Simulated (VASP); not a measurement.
# Geometry relaxation, with input and output: Al5Sn (part 2 of 2)

Al5Sn (P6/mmm, 6 atoms in the cell); Kohn-Sham DFT of a periodic cell, PBE, VASP PAW PBE potentials, recommended, no spin polarisation (VASP 6.6.1); cutoff 600 eV, 9×9×8 k-mesh, Gaussian smearing of 0.1 eV. The structure was made by swapping elements on the sites of another compound; it need not be a known phase. It belongs to a series of runs on one base structure; here: species swapped into the CeFe5 type (P6/mmm, No. 191).

Geometry of the input (Å; fractional positions):
```
5.5590  0.0000  0.0000
-2.7795  4.8142  0.0000
0.0000  0.0000  4.4638
Al -0.0000  0.5000  0.5000
Al 0.3333  0.6667  0.0000
Al 0.6667  0.3333  0.0000
Al 0.5000  0.0000  0.5000
Al 0.5000  0.5000  0.5000
Sn 0.0000  0.0000  0.0000
```

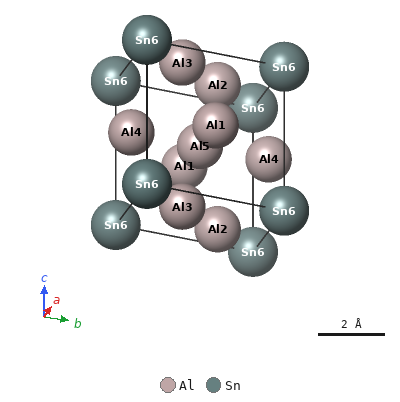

Fig. 1: The geometry at step 2, counting from 0 (spheres-only view of the cell of the calculation, seen at an oblique angle; atoms are numbered from 1 in the order of the input).

Parts of OUTCAR, continued:
```
 -----------------------------------------------------------------------------------
     -1.38974      2.40711      2.23188         0.000000      0.000000      0.000000
     -0.00000      3.20947      0.00000        -0.000000      0.000000     -0.000000
      2.77949      1.60474      0.00000        -0.000000      0.000000      0.000000
      2.77949      0.00000      2.23188         0.000000      0.000000      0.000000
      1.38974      2.40711      2.23188         0.000000      0.000000      0.000000
      0.00000      0.00000      0.00000         0.000000      0.000000      0.000000
 -----------------------------------------------------------------------------------
    total drift:                                0.000000     -0.000000      0.000000

  FREE ENERGIE OF THE ION-ELECTRON SYSTEM (eV)
  ---------------------------------------------------
  free  energy   TOTEN  =       -21.5281714180 eV

  energy  without entropy=      -21.5147662138  energy(sigma->0) =      -21.52146882

--------------------------------------- Ionic step        2  -------------------------------------------

 number of electron      28.9999999 magnetization

------------------------ aborting loop because EDIFF is reached ----------------------------------------

  FORCE on cell =-STRESS in cart. coord.  units (eV):
  Direction    XX          YY          ZZ          XY          YZ          ZX
  --------------------------------------------------------------------------------------
  -------------------------------------------------------------------------------------
  Total       -0.3968605     -0.3968605      0.4511308      0.0000000     -0.0000000     -0.0000000
  in kB       -5.3262726     -5.3262726      6.0546359      0.0000000     -0.0000000     -0.0000000
  external PRESSURE =      -1.5326364 kB  Pullay stress =       0.0000000 kB

 VOLUME and BASIS-vectors are now :
 -----------------------------------------------------------------------------
  energy-cutoff  :      600.00
  volume of cell :      119.38
      direct lattice vectors                 reciprocal lattice vectors
     5.525040979  0.000000000  0.000000000     0.180994133  0.104497011  0.000000000
    -2.762520490  4.784825845  0.000000000    -0.000000000  0.208994022  0.000000000
     0.000000000 -0.000000000  4.515682437     0.000000000 -0.000000000  0.221450470

 POSITION                                       TOTAL-FORCE (eV/Angst)
 -----------------------------------------------------------------------------------
     -1.38126      2.39241      2.25784         0.000000      0.000000      0.000000
     -0.00000      3.18988      4.51568        -0.000000     -0.000000      0.000000
      2.76252      1.59494      0.00000         0.000000      0.000000     -0.000000
      2.76252      0.00000      2.25784         0.000000      0.000000      0.000000
      1.38126      2.39241      2.25784         0.000000     -0.000000      0.000000
      0.00000      0.00000      0.00000         0.000000      0.000000      0.000000
 -----------------------------------------------------------------------------------
    total drift:                                0.000000     -0.000000      0.000000

  FREE ENERGIE OF THE ION-ELECTRON SYSTEM (eV)
  ---------------------------------------------------
  free  energy   TOTEN  =       -21.5463037145 eV

  energy  without entropy=      -21.5340570273  energy(sigma->0) =      -21.54018037

--------------------------------------- Ionic step        3  -------------------------------------------

 number of electron      29.0000002 magnetization

------------------------ aborting loop because EDIFF is reached ----------------------------------------

  FORCE on cell =-STRESS in cart. coord.  units (eV):
  Direction    XX          YY          ZZ          XY          YZ          ZX
  --------------------------------------------------------------------------------------
  -------------------------------------------------------------------------------------
  Total       -0.0871964     -0.0871964     -0.1147370      0.0000000     -0.0000000      0.0000000
  in kB       -1.1708915     -1.1708915     -1.5407127      0.0000000     -0.0000000      0.0000000
  external PRESSURE =      -1.2941652 kB  Pullay stress =       0.0000000 kB

 VOLUME and BASIS-vectors are now :
 -----------------------------------------------------------------------------
  energy-cutoff  :      600.00
  volume of cell :      119.31
      direct lattice vectors                 reciprocal lattice vectors
     5.503644219  0.000000000  0.000000000     0.181697792  0.104903269  0.000000000
    -2.751822110  4.766295707  0.000000000    -0.000000000  0.209806538  0.000000000
     0.000000000 -0.000000000  4.548427291     0.000000000 -0.000000000  0.219856213

 POSITION                                       TOTAL-FORCE (eV/Angst)
 -----------------------------------------------------------------------------------
     -1.37591      2.38315      2.27421         0.000000     -0.000000     -0.000000
     -0.00000      3.17753      0.00000         0.000000     -0.000000      0.000000
      2.75182      1.58877      0.00000        -0.000000      0.000000     -0.000000
     -0.00000      4.76630      2.27421         0.000000     -0.000000     -0.000000
      1.37591      2.38315      2.27421         0.000000     -0.000000     -0.000000
     -2.75182      4.76630      0.00000         0.000000     -0.000000     -0.000000
 -----------------------------------------------------------------------------------
    total drift:                               -0.000000      0.000000      0.000000

  FREE ENERGIE OF THE ION-ELECTRON SYSTEM (eV)
  ---------------------------------------------------
  free  energy   TOTEN  =       -21.5494193158 eV

  energy  without entropy=      -21.5363963044  energy(sigma->0) =      -21.54290781

--------------------------------------- Ionic step        4  -------------------------------------------

 number of electron      29.0000001 magnetization

------------------------ aborting loop because EDIFF is reached ----------------------------------------

  FORCE on cell =-STRESS in cart. coord.  units (eV):
  Direction    XX          YY          ZZ          XY          YZ          ZX
  --------------------------------------------------------------------------------------
  -------------------------------------------------------------------------------------
  Total       -0.1215409     -0.1215409     -0.0946971      0.0000000      0.0000000      0.0000000
  in kB       -1.6320277     -1.6320277     -1.2715741      0.0000000      0.0000000      0.0000000
  external PRESSURE =      -1.5118765 kB  Pullay stress =       0.0000000 kB

 VOLUME and BASIS-vectors are now :
 -----------------------------------------------------------------------------
  energy-cutoff  :      600.00
  volume of cell :      119.32
      direct lattice vectors                 reciprocal lattice vectors
     5.504750759  0.000000000  0.000000000     0.181661267  0.104882182  0.000000000
    -2.752375379  4.767253998  0.000000000    -0.000000000  0.209764363  0.000000000
     0.000000000 -0.000000000  4.546733881     0.000000000 -0.000000000  0.219938098

 POSITION                                       TOTAL-FORCE (eV/Angst)
 -----------------------------------------------------------------------------------
     -1.37619      2.38363      2.27337        -0.000000     -0.000000     -0.000000
     -0.00000      3.17817      0.00000         0.000000      0.000000      0.000000
      2.75238      1.58908      0.00000        -0.000000     -0.000000     -0.000000
      2.75238      0.00000      2.27337        -0.000000     -0.000000     -0.000000
      1.37619      2.38363      2.27337        -0.000000     -0.000000     -0.000000
      0.00000      0.00000      0.00000        -0.000000     -0.000000     -0.000000
 -----------------------------------------------------------------------------------
    total drift:                                0.000000     -0.000000      0.000000

  FREE ENERGIE OF THE ION-ELECTRON SYSTEM (eV)
  ---------------------------------------------------
  free  energy   TOTEN  =       -21.5494116698 eV

  energy  without entropy=      -21.5364642218  energy(sigma->0) =      -21.54293795

--------------------------------------- Ionic step        5  -------------------------------------------

 number of electron      29.0000002 magnetization

 Free energy of the ion-electron system (eV)
  ---------------------------------------------------
  ext. energy  EPLUGINS =         0.00000000
  ---------------------------------------------------
  free energy    TOTEN  =       -21.54953553 eV

  energy without entropy =      -21.53658590  energy(sigma->0) =      -21.54306071

 E-fermi :   7.1272     XC(G=0):  -9.8883

 val. band max:        7.1096293424   @ k =   0.1111   0.1111   0.0000
 cond. band min:       7.1323971151   @ k =   0.1111   0.1111   0.5000
 fundamental gap:      0.0227677727
 Fermi energy:         7.1272299912

 k-point     1 :       0.0000    0.0000    0.0000
  band No.  band energies     occupation
      1     -14.3950      2.00000
      2     -14.3754      2.00000
      3     -14.3754      2.00000
      4     -14.3622      2.00000
      5     -14.3622      2.00000
      6      -3.5374      2.00000
      7       1.6819      2.00000
      8       1.8583      2.00000
      9       3.2338      2.00000
     10       3.2338      2.00000
     11       3.4394      2.00000
     12       3.7946      2.00000
     13       3.7946      2.00000
     14       5.0424      2.00000
     15       8.1081      0.00000
     16       9.3528      0.00000
     17       9.3528      0.00000
     18       9.7358      0.00000

 k-point     2 :       0.1111   -0.0000    0.0000
  band No.  band energies     occupation
      1     -14.3949      2.00000
      2     -14.3754      2.00000
      3     -14.3754      2.00000
      4     -14.3622      2.00000
      5     -14.3620      2.00000
      6      -3.4571      2.00000
      7       1.2773      2.00000
      8       1.5211      2.00000
      9       2.8197      2.00000
     10       3.3508      2.00000
     11       3.5133      2.00000
     12       4.3616      2.00000
     13       4.4197      2.00000
     14       5.3923      2.00000
     15       7.6458      0.00000
     16       9.0183      0.00000
     17       9.2529      0.00000
     18       9.3138      0.00000

 k-point     3 :       0.2222   -0.0000    0.0000
  band No.  band energies     occupation
      1     -14.3947      2.00000
      2     -14.3755      2.00000
      3     -14.3754      2.00000
      4     -14.3623      2.00000
      5     -14.3616      2.00000
      6      -3.2165      2.00000
      7       0.2891      2.00000
      8       1.1949      2.00000
      9       2.3603      2.00000
     10       3.7329      2.00000
     11       3.8539      2.00000
     12       5.0984      2.00000
     13       5.2790      2.00000
     14       6.5097      2.00000
     15       6.8660      1.99978
     16       8.0481      0.00000
     17       8.7534      0.00000
     18       9.0458      0.00000

 k-point     4 :       0.3333   -0.0000    0.0000
  band No.  band energies     occupation
      1     -14.3944      2.00000
      2     -14.3757      2.00000
      3     -14.3754      2.00000
      4     -14.3623      2.00000
      5     -14.3612      2.00000
      6      -2.8174      2.00000
      7      -0.6818      2.00000
      8       0.9456      2.00000
      9       2.0436      2.00000
     10       4.0878      2.00000
     11       4.4449      2.00000
     12       5.8226      2.00000
     13       6.0800      2.00000
     14       6.3552      2.00000
     15       6.8231      1.99998
     16       8.2858      0.00000
     17       8.3429      0.00000
     18       8.8607      0.00000

 k-point     5 :       0.4444   -0.0000    0.0000
  band No.  band energies     occupation
      1     -14.3942      2.00000
      2     -14.3757      2.00000
      3     -14.3755      2.00000
      4     -14.3624      2.00000
      5     -14.3609      2.00000
      6      -2.2683      2.00000
      7      -1.5273      2.00000
      8       0.8148      2.00000
      9       1.8835      2.00000
     10       4.5243      2.00000
     11       5.0025      2.00000
     12       5.4134      2.00000
     13       6.1152      2.00000
     14       6.6388      2.00000
     15       7.5663      0.00000
     16       8.1086      0.00000
     17       8.1378      0.00000
     18       8.7333      0.00000

 [... the levels of 18 k-points are left out ...]

 k-point    24 :       0.3333    0.3333    0.1250
  band No.  band energies     occupation
      1     -14.3932      2.00000
      2     -14.3760      2.00000
      3     -14.3760      2.00000
      4     -14.3615      2.00000
      5     -14.3615      2.00000
      6      -1.3727      2.00000
      7      -1.3727      2.00000
      8      -1.0865      2.00000
      9       3.7728      2.00000
     10       3.7728      2.00000
     11       4.2836      2.00000
     12       5.4232      2.00000
     13       5.4232      2.00000
     14       5.8596      2.00000
     15       7.4549      0.00000
     16       7.4549      0.00000
     17       8.6784      0.00000
     18      10.3528      0.00000

 [... further k-points ...]

------------------------ aborting loop because EDIFF is reached ----------------------------------------

  FORCE on cell =-STRESS in cart. coord.  units (eV):
  Direction    XX          YY          ZZ          XY          YZ          ZX
  --------------------------------------------------------------------------------------
  -------------------------------------------------------------------------------------
  Total        0.0101530      0.0101530      0.0358596     -0.0000000      0.0000000      0.0000000
  in kB        0.1367479      0.1367479      0.4829819     -0.0000000      0.0000000      0.0000000
  external PRESSURE =       0.2521592 kB  Pullay stress =       0.0000000 kB

 VOLUME and BASIS-vectors are now :
 -----------------------------------------------------------------------------
  energy-cutoff  :      600.00
  volume of cell :      118.96
      direct lattice vectors                 reciprocal lattice vectors
     5.498832343  0.000000000  0.000000000     0.181856790  0.104995067 -0.000000000
    -2.749416172  4.762128500  0.000000000    -0.000000000  0.209990134 -0.000000000
    -0.000000000  0.000000000  4.542693510    -0.000000000 -0.000000000  0.220133715

 POSITION                                       TOTAL-FORCE (eV/Angst)
 -----------------------------------------------------------------------------------
      4.12412      2.38106      2.27135         0.000000     -0.000000     -0.000000
     -0.00000      3.17475      0.00000        -0.000000     -0.000000     -0.000000
      2.74942      1.58738      4.54269         0.000000      0.000000      0.000000
     -0.00000      4.76213      2.27135         0.000000     -0.000000     -0.000000
      1.37471      2.38106      2.27135         0.000000     -0.000000     -0.000000
      2.74942      4.76213      4.54269         0.000000     -0.000000     -0.000000
 -----------------------------------------------------------------------------------
    total drift:                                0.000000     -0.000000     -0.000000

  FREE ENERGIE OF THE ION-ELECTRON SYSTEM (eV)
  ---------------------------------------------------
  free  energy   TOTEN  =       -21.5495355265 eV

  energy  without entropy=      -21.5365859001  energy(sigma->0) =      -21.54306071

 reached required accuracy - stopping structural energy minimisation
```

CONTCAR:
```
Al5Sn
   1.00000000000000
     5.4988323431431718    0.0000000000006228    0.0000000000000000
    -2.7494161716205059    4.7621285002813227    0.0000000000000000
    -0.0000000000000000    0.0000000000000000    4.5426935104577346
  Al              Sn
     5     1
Direct
     1.0000000000000000    0.5000000000000000    0.5000000000000000
     0.3333333332999970    0.6666666667000030    0.0000000000000000
     0.6666666667000030    0.3333333332999970    1.0000000000000000
     0.5000000000000000    1.0000000000000000    0.5000000000000000
     0.5000000000000000    0.5000000000000000    0.5000000000000000
     1.0000000000000000    1.0000000000000000    1.0000000000000000

  0.00000000E+00  0.00000000E+00  0.00000000E+00
  0.00000000E+00  0.00000000E+00  0.00000000E+00
  0.00000000E+00  0.00000000E+00  0.00000000E+00
  0.00000000E+00  0.00000000E+00  0.00000000E+00
  0.00000000E+00  0.00000000E+00  0.00000000E+00
  0.00000000E+00  0.00000000E+00  0.00000000E+00
```

Trajectory as extended XYZ (Å, eV, eV/Å), 5 frames, from step=0 to step=4:
```
6
Lattice="5.5590 0.0000 0.0000 -2.7795 4.8142 0.0000 0.0000 0.0000 4.4638" Properties=species:S:1:pos:R:3:forces:R:3 step=0 energy=-21.52817
Al   -1.3897    2.4071    2.2319    0.0000   0.0000   0.0000
Al    0.0000    3.2095    0.0000    0.0000   0.0000   0.0000
Al    2.7795    1.6047    0.0000    0.0000   0.0000   0.0000
Al    2.7795    0.0000    2.2319    0.0000   0.0000   0.0000
Al    1.3897    2.4071    2.2319    0.0000   0.0000   0.0000
Sn    0.0000    0.0000    0.0000    0.0000   0.0000   0.0000
6
Lattice="5.5250 0.0000 0.0000 -2.7625 4.7848 0.0000 0.0000 -0.0000 4.5157" Properties=species:S:1:pos:R:3:forces:R:3 step=1 energy=-21.54630
Al   -1.3813    2.3924    2.2578    0.0000   0.0000   0.0000
Al    0.0000    3.1899    4.5157    0.0000   0.0000   0.0000
Al    2.7625    1.5949    0.0000    0.0000   0.0000   0.0000
Al    2.7625    0.0000    2.2578    0.0000   0.0000   0.0000
Al    1.3813    2.3924    2.2578    0.0000   0.0000   0.0000
Sn    0.0000    0.0000    0.0000    0.0000   0.0000   0.0000
6
Lattice="5.5036 0.0000 0.0000 -2.7518 4.7663 0.0000 0.0000 -0.0000 4.5484" Properties=species:S:1:pos:R:3:forces:R:3 step=2 energy=-21.54942
Al   -1.3759    2.3831    2.2742    0.0000   0.0000   0.0000
Al    0.0000    3.1775    0.0000    0.0000   0.0000   0.0000
Al    2.7518    1.5888    0.0000    0.0000   0.0000   0.0000
Al    0.0000    4.7663    2.2742    0.0000   0.0000   0.0000
Al    1.3759    2.3831    2.2742    0.0000   0.0000   0.0000
Sn   -2.7518    4.7663    0.0000    0.0000   0.0000   0.0000
6
Lattice="5.5048 0.0000 0.0000 -2.7524 4.7673 0.0000 0.0000 -0.0000 4.5467" Properties=species:S:1:pos:R:3:forces:R:3 step=3 energy=-21.54941
Al   -1.3762    2.3836    2.2734    0.0000   0.0000   0.0000
Al    0.0000    3.1782    0.0000    0.0000   0.0000   0.0000
Al    2.7524    1.5891    0.0000    0.0000   0.0000   0.0000
Al    2.7524    0.0000    2.2734    0.0000   0.0000   0.0000
Al    1.3762    2.3836    2.2734    0.0000   0.0000   0.0000
Sn    0.0000    0.0000    0.0000    0.0000   0.0000   0.0000
6
Lattice="5.4988 0.0000 0.0000 -2.7494 4.7621 0.0000 -0.0000 0.0000 4.5427" Properties=species:S:1:pos:R:3:forces:R:3 step=4 energy=-21.54954
Al    4.1241    2.3811    2.2713    0.0000   0.0000   0.0000
Al    0.0000    3.1748    0.0000    0.0000   0.0000   0.0000
Al    2.7494    1.5874    4.5427    0.0000   0.0000   0.0000
Al    0.0000    4.7621    2.2713    0.0000   0.0000   0.0000
Al    1.3747    2.3811    2.2713    0.0000   0.0000   0.0000
Sn    2.7494    4.7621    4.5427    0.0000   0.0000   0.0000
```

Key numbers:

| quantity | value |
| --- | --- |
| outcome | converged |
| space group (tolerance 0.01 Å) | P6/mmm (191) |
| electrons treated | 29 |
| free energy | −21.5495 eV |
| Fermi energy | 7.127 eV |
| gap on the k-point mesh | none (metallic) |
| pressure | 0.03 GPa |
| final volume | 118.96 Å³ |
| largest force (length of the vector) at the end | under 0.001 eV/Å |
| final cell | a = 5.499 Å, b = 5.499 Å, c = 4.543 Å, α = 90.00°, β = 90.00°, γ = 120.00° |
| hardware | 1 thread of Intel Xeon (Emerald Rapids), 450 GiB of memory available, shared host |
| wall time | 4.8 min |
| peak memory | 0.39 GiB |

A closer look at the VASP input:

There is a warning in the output of the VASP run above:

```
Your highest band is occupied at some k-points! Unless you are
performing a calculation for an insulator or semiconductor, without
unoccupied bands, you have included TOO FEW BANDS!! Please increase
the parameter NBANDS in file INCAR to ensure that the highest band
is unoccupied at all k-points. It is always recommended to include
a few unoccupied bands to accelerate the convergence of
molecular-dynamics runs (even for insulators or semiconductors),
since the presence of unoccupied bands improves wavefunction
prediction and helps to suppress 'band-crossings'.
```

With 18 bands the highest one wasn't always empty. A run without an empty band can't tell whether further states should be occupied, and if they should, its results are off.

So the calculation was run again with this line in the INCAR, all else as before:

```
NBANDS = 26
```

The warning no longer appears.

|  | first run | second run |
| --- | --- | --- |
| energy per atom, σ → 0 (eV) | -3.5905 | -3.5910 |
| relaxed volume per atom (Å³) | 19.83 | 19.82 |
| relaxed length of the first cell vector (Å) | 5.499 | 5.498 |
| relaxed length of the third cell vector (Å) | 4.543 | 4.544 |

Here the values hardly move, which could only be known by checking.

Both runs used VASP 6.6.1, the later one in a build with local bug fixes. The second took 7.1 min on one core of an Intel Xeon 6975P-C, on a shared host.

The run was launched with:

```sh
cat potpaw_PBE.64/Al/POTCAR potpaw_PBE.64/Sn_d/POTCAR > POTCAR
mpirun -np 1 vasp_std > vasp.out
```
